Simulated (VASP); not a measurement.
Run report: ZnO, dielectric calculation (part 2 of 2)

ZnO (4 atoms in the cell); Kohn-Sham DFT of a periodic cell, r2SCAN, VASP PAW PBE potentials, recommended, no spin polarisation (VASP 6.6.1); cutoff 520 eV, 12×12×6 k-mesh, Gaussian smearing of 0.02 eV. The structure derives from an entry of the Crystallography Open Database.

Geometry of the input (Å; fractional positions):
```
3.2434  0.0000  0.0000
-1.6217  2.8089  0.0000
0.0000  0.0000  5.2211
Zn 0.3333  0.6667  0.4994
Zn 0.6667  0.3333  0.9994
O  0.6667  0.3333  0.3796
O  0.3333  0.6667  0.8796
```

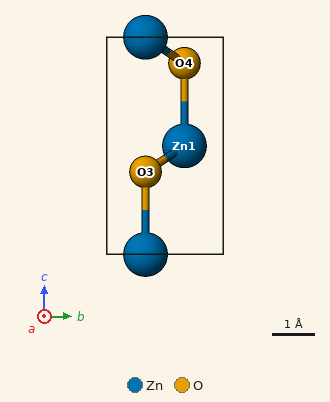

**Figure 1.** The structure as given in the input (ball-and-stick view of the cell of the calculation, along the a axis; atoms are numbered from 1 in the order of the input). An atom can appear more than once, as a periodic image.

## Parts of OUTCAR, continued
```
 val. band max:        0.8551313143   @ k =   0.0000   0.0000   0.0000
 cond. band min:   10000.0000000000   @ k =   0.0000   0.0000   0.0000
 fundamental gap:   9999.1448686857
 Fermi energy:         0.9740353047

 k-point     1 :       0.0000    0.0000    0.0000
  band No.  band energies     occupation
      1     -18.2331      2.00000
      2     -17.5466      2.00000
      3      -4.9706      2.00000
      4      -4.9706      2.00000
      5      -4.9068      2.00000
      6      -4.8394      2.00000
      7      -4.7656      2.00000
      8      -4.7656      2.00000
      9      -3.6946      2.00000
     10      -3.6945      2.00000
     11      -3.4886      2.00000
     12      -3.4885      2.00000
     13      -3.2229      2.00000
     14       0.0492      2.00000
     15       0.0493      2.00000
     16       0.7602      2.00000
     17       0.8551      2.00000
     18       0.8551      2.00000
     19   10000.0000      0.00000
     20   10000.0000      0.00000
     21   10000.0000      0.00000
     22   10000.0000      0.00000

 k-point     2 :       0.0833    0.0000    0.0000
  band No.  band energies     occupation
      1     -18.1964      2.00000
      2     -17.5302      2.00000
      3      -5.0127      2.00000
      4      -4.9470      2.00000
      5      -4.8811      2.00000
      6      -4.8021      2.00000
      7      -4.7494      2.00000
      8      -4.7331      2.00000
      9      -3.7107      2.00000
     10      -3.6972      2.00000
     11      -3.4849      2.00000
     12      -3.4581      2.00000
     13      -3.2317      2.00000
     14      -0.2036      2.00000
     15      -0.0468      2.00000
     16       0.4292      2.00000
     17       0.7135      2.00000
     18       0.8034      2.00000
     19   10000.0000      0.00000
     20   10000.0000      0.00000
     21   10000.0000      0.00000
     22   10000.0000      0.00000

 k-point     3 :       0.1667   -0.0000    0.0000
  band No.  band energies     occupation
      1     -18.0933      2.00000
      2     -17.4867      2.00000
      3      -5.1099      2.00000
      4      -4.8844      2.00000
      5      -4.8474      2.00000
      6      -4.7717      2.00000
      7      -4.6395      2.00000
      8      -4.5903      2.00000
      9      -3.7544      2.00000
     10      -3.6965      2.00000
     11      -3.4763      2.00000
     12      -3.3695      2.00000
     13      -3.2532      2.00000
     14      -0.8567      2.00000
     15      -0.3078      2.00000
     16      -0.2168      2.00000
     17       0.5714      2.00000
     18       0.6575      2.00000
     19   10000.0000      0.00000
     20   10000.0000      0.00000
     21   10000.0000      0.00000
     22   10000.0000      0.00000

 k-point     4 :       0.2500   -0.0000    0.0000
  band No.  band energies     occupation
      1     -17.9439      2.00000
      2     -17.4316      2.00000
      3      -5.2066      2.00000
      4      -4.8658      2.00000
      5      -4.8059      2.00000
      6      -4.6718      2.00000
      7      -4.4973      2.00000
      8      -4.3452      2.00000
      9      -3.8072      2.00000
     10      -3.6751      2.00000
     11      -3.4661      2.00000
     12      -3.3150      2.00000
     13      -3.1891      2.00000
     14      -1.6474      2.00000
     15      -0.8430      2.00000
     16      -0.6682      2.00000
     17       0.3338      2.00000
     18       0.4478      2.00000
     19   10000.0000      0.00000
     20   10000.0000      0.00000
     21   10000.0000      0.00000
     22   10000.0000      0.00000

 k-point     5 :       0.3333   -0.0000    0.0000
  band No.  band energies     occupation
      1     -17.7797      2.00000
      2     -17.3866      2.00000
      3      -5.2475      2.00000
      4      -4.8957      2.00000
      5      -4.7395      2.00000
      6      -4.5305      2.00000
      7      -4.3333      2.00000
      8      -4.1697      2.00000
      9      -3.7919      2.00000
     10      -3.6236      2.00000
     11      -3.4547      2.00000
     12      -3.3157      2.00000
     13      -3.0373      2.00000
     14      -2.3282      2.00000
     15      -1.4215      2.00000
     16      -1.0444      2.00000
     17       0.0203      2.00000
     18       0.2261      2.00000
     19   10000.0000      0.00000
     20   10000.0000      0.00000
     21   10000.0000      0.00000
     22   10000.0000      0.00000

 [... the levels of 18 k-points are left out ...]

 k-point    24 :       0.3333   -0.0000    0.1667
  band No.  band energies     occupation
      1     -17.7525      2.00000
      2     -17.4119      2.00000
      3      -5.2781      2.00000
      4      -4.9895      2.00000
      5      -4.7187      2.00000
      6      -4.5571      2.00000
      7      -4.3686      2.00000
      8      -4.3199      2.00000
      9      -3.7473      2.00000
     10      -3.6135      2.00000
     11      -3.4689      2.00000
     12      -3.3551      2.00000
     13      -2.7714      2.00000
     14      -2.1824      2.00000
     15      -1.4602      2.00000
     16      -0.9507      2.00000
     17       0.0349      2.00000
     18       0.1460      2.00000
     19   10000.0000      0.00000
     20   10000.0000      0.00000
     21   10000.0000      0.00000
     22   10000.0000      0.00000

 [... further k-points ...]

------------------------ aborting loop because EDIFF is reached ----------------------------------------

            Ionic dipole moment: p[ion]=(     0.00000     0.00000    39.37309 ) |e| Angst

 Total electronic dipole moment: p[elc]=(    -0.00000     0.00000     4.89683 ) |e| Angst

 MACROSCOPIC STATIC DIELECTRIC TENSOR (including local field effects)
 ------------------------------------------------------
           4.239084    -0.000000    -0.000000
          -0.000000     4.239084     0.000000
          -0.000000     0.000000     4.300340
 ------------------------------------------------------

 PIEZOELECTRIC TENSOR (including local field effects) (e Angst)
          XX          YY          ZZ          XY          YZ          ZX
  --------------------------------------------------------------------------------
  x     0.00000     0.00000     0.00000     0.00000    -0.00000     1.13573
  y     0.00000     0.00000     0.00000     0.00000     1.13559    -0.00000
  z     1.08828     1.08828    -2.20871    -0.00000     0.00000     0.00000

 PIEZOELECTRIC TENSOR (including local field effects) (C/m^2)
          XX          YY          ZZ          XY          YZ          ZX
  --------------------------------------------------------------------------------
  x     0.00000     0.00000     0.00000     0.00000    -0.00000     0.38255
  y     0.00000     0.00000     0.00000     0.00000     0.38251    -0.00000
  z     0.36657     0.36657    -0.74397    -0.00000     0.00000     0.00000

 BORN EFFECTIVE CHARGES (including local field effects) (in |e|, cummulative output)
 ---------------------------------------------------------------------------------
 ion    1
    1     2.06358    -0.00000     0.00000
    2    -0.00000     2.06358    -0.00000
    3     0.00000     0.00000     2.11271
 ion    2
    1     2.06358    -0.00000     0.00000
    2    -0.00000     2.06358    -0.00000
    3    -0.00000     0.00000     2.11271
 ion    3
    1    -2.06358     0.00000     0.00000
    2     0.00000    -2.06358     0.00000
    3     0.00000     0.00000    -2.11271
 ion    4
    1    -2.06358     0.00000     0.00000
    2     0.00000    -2.06358    -0.00000
    3    -0.00000     0.00000    -2.11271

  FORCE on cell =-STRESS in cart. coord.  units (eV):
  Direction    XX          YY          ZZ          XY          YZ          ZX
  --------------------------------------------------------------------------------------
  -------------------------------------------------------------------------------------
  Total       -0.0066843     -0.0066843      0.0002810      0.0000000      0.0000000      0.0000000
  in kB       -0.2251494     -0.2251494      0.0094658      0.0000000      0.0000000      0.0000000
  external PRESSURE =      -0.1469443 kB  Pullay stress =       0.0000000 kB

 VOLUME and BASIS-vectors are now :
 -----------------------------------------------------------------------------
  energy-cutoff  :      520.00
  volume of cell :       47.57
      direct lattice vectors                 reciprocal lattice vectors
     3.243401647  0.000000000  0.000000000     0.308318275  0.178007639  0.000000000
    -1.621700824  2.808868218  0.000000000     0.000000000  0.356015278  0.000000000
     0.000000000  0.000000000  5.221091510     0.000000000  0.000000000  0.191530832

 POSITION                                       TOTAL-FORCE (eV/Angst)
 -----------------------------------------------------------------------------------
     -0.00000      1.87258      2.60752         0.000000      0.000000      0.001337
      1.62170      0.93629      5.21806         0.000000      0.000000      0.001337
      1.62170      0.93629      1.98187        -0.000000      0.000000     -0.001337
     -0.00000      1.87258      4.59242         0.000000     -0.000000     -0.001337
 -----------------------------------------------------------------------------------
    total drift:                                0.000005     -0.000001     -0.078824

  FREE ENERGIE OF THE ION-ELECTRON SYSTEM (eV)
  ---------------------------------------------------
  free  energy   TOTEN  =       -36.3674515466 eV

  energy  without entropy=      -36.3674515466  energy(sigma->0) =      -36.36745155
```

## CONTCAR
```
ZnO
   1.00000000000000
     3.2434016470999998    0.0000000000000000    0.0000000000000000
    -1.6217008235999999    2.8088682183999998    0.0000000000000000
     0.0000000000000000    0.0000000000000000    5.2210915095999999
  Zn              O
     2     2
Direct
     0.3333333300000021    0.6666666699999979    0.4994200214518116
     0.6666666699999979    0.3333333300000021    0.9994200214518116
     0.6666666699999979    0.3333333300000021    0.3795899785481893
     0.3333333300000021    0.6666666699999979    0.8795899785481893

  0.00000000E+00  0.00000000E+00  0.00000000E+00
  0.00000000E+00  0.00000000E+00  0.00000000E+00
  0.00000000E+00  0.00000000E+00  0.00000000E+00
  0.00000000E+00  0.00000000E+00  0.00000000E+00
```

## Key numbers

```json
{"quantity": "outcome", "value": "converged"}
{"quantity": "space group (tolerance 0.01 Å)", "value": "P6₃mc (186)"}
{"quantity": "electrons treated", "value": "36"}
{"quantity": "gap on the k-point mesh", "value": "1.22 eV"}
{"quantity": "ε∞ (xx, yy, zz)", "value": "4.24, 4.24, 4.30"}
{"quantity": "hardware", "value": "4 threads of Intel Xeon (Granite Rapids), 64 GiB of memory available, shared host"}
{"quantity": "wall time", "value": "17 min (CPU time 67 min)"}
{"quantity": "peak memory", "value": "1.7 GiB"}
```

Where the log of VASP gives a gap of about 10000 eV, its empty bands hold a placeholder energy. The results here don't use that gap.

Refining the calculation:

There is a warning in the output of the VASP run above:

```
One or more components of EFIELD_PEAD are too large for comfort. In
all probability, you are too near to the onset of Zener tunneling.
Possible SOLUTIONS:
) Choose a smaller electric field.
) Use a less dense grid of k-points.
```

The finite field is too strong for this gap and k mesh. Near the onset of Zener tunnelling the polarised state is no longer stable, and the response needn't be linear. A weaker field also needs a tight EDIFF, as the signal shrinks with it.

The run was repeated with these lines in the INCAR, all else as before:

```
EDIFF = 1E-08
EFIELD_PEAD = 0.002 0.002 0.002
```

The warning no longer appears.

|  | first run | second run |
| --- | --- | --- |
| electronic dielectric constant, mean of the diagonal | 4.26 | 4.24 |

Here the values hardly move, which could only be known by checking.

Both runs used VASP 6.6.1, the later one in a build with local bug fixes. The second took 82 min on one core of an Intel Xeon 6975P-C, on a shared host.

The run was launched with:

```sh
cat potpaw_PBE.64/Zn/POTCAR potpaw_PBE.64/O/POTCAR > POTCAR
mpirun -np 4 vasp_std > vasp.out
```
